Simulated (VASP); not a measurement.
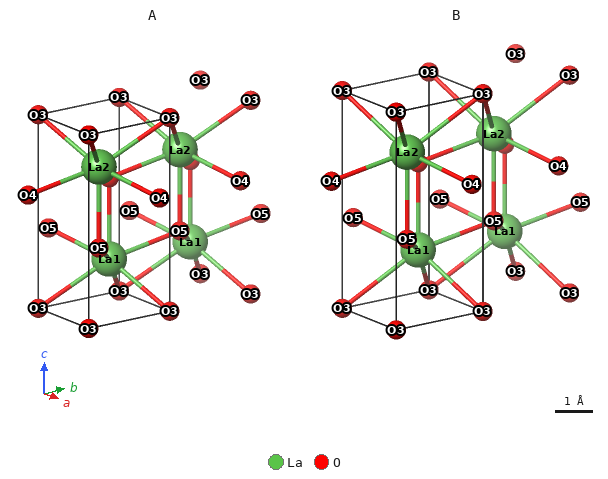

Two geometries of crystalline La₂O₃ (a generated structure, set up in P-3m1), drawn at one scale. One is the start of a relaxation, the other its converged end. The picture is a ball-and-stick view of the cell of the calculation, repeated 1 × 2 × 1 with one cell outlined, seen slightly off an axis.

All numbers below come from VASP, Kohn-Sham DFT of a periodic cell, PBE, VASP PAW PBE potentials, recommended. Settings: plane-wave cutoff 230 eV; k-point mesh 8 × 8 × 6; occupations gaussian; smearing width 0.02 eV; no spin polarisation.

Which one is relaxed?

Answer. Structure A is the relaxed one. The run lets cell and atoms move. Over 16 geometry steps the energy falls by 999 meV per atom. The largest force component goes from 0.17 to 0.0022 eV/Å. The pressure goes from −77.35 to 0.00 GPa. The largest moves relative to the cell, 0.081 Å, are those of La1 and La2. La1 goes along −c. By element the largest moves are La 0.081 Å, O 0.023 Å. The volume changes by −22.3 %, with a = b 3.920 → 3.664 Å (−6.5 %), c 6.100 → 5.424 Å (−11.1 %). Near-neighbour distances that change, for instance: La1–La2 3.749 → 3.272 Å, La1–O3 2.712 → 2.456 Å, La1–O4 2.440 → 2.273 Å, La1–O5 2.361 → 2.215 Å. Among the angles between lasting bonds that change: La1–O3–La1 92.6° → 96.5°, La1–O3–La2 87.4° → 83.5°. The space group stays P-3m1 (No. 164). At step 1 the optimiser overshot: the energy rose above the start, and later steps came back. The volume changes by over a tenth within one run on a fixed set of plane waves, so the end point should be relaxed again from the new cell.

Run time: the PBE cell relaxation behind this (5 atoms in its input) took 7.6 min on 2 MPI ranks of Intel Xeon Platinum 8375C (Ice Lake). Launch command: `mpirun -np 2 vasp_std > vasp.out`. The host was shared with other jobs.

A second look at the settings:

There is a fault in the input of the VASP run above. ENCUT = 230 eV lies below the default cutoff (ENMAX) of the O potential. An incomplete basis shows most in the stress, where it acts as a false pressure (Pulay stress), and so also in a relaxed cell. The usual choice for stresses is about 1.3 times the largest ENMAX.

The run was repeated with this line in the INCAR, and nothing else changed:

```
ENCUT = 520
```

|  | first run | second run |
| --- | --- | --- |
| relaxed volume per atom (Å³) | 12.61 | 16.60 |
| relaxed length of the first cell vector (Å) | 3.664 | 3.937 |
| relaxed length of the third cell vector (Å) | 5.424 | 6.181 |
| gap on the k mesh (eV) | 3.95 | 3.85 |

With the change the relaxed volume per atom grows by 3.99 Å³ (32 %) and the gap falls by 0.10 eV. As far as this setting goes, the second run's values are the better ones. The other settings and the input cell are as before, and weren't tested. The table's cell vectors are those of the input file, which needn't be the axes named or drawn above.

Both runs used VASP 6.6.1, the later one in a build with local bug fixes that don't change this comparison. The second took 6.2 min on one core of an Intel Xeon 6975P-C, on a shared host.
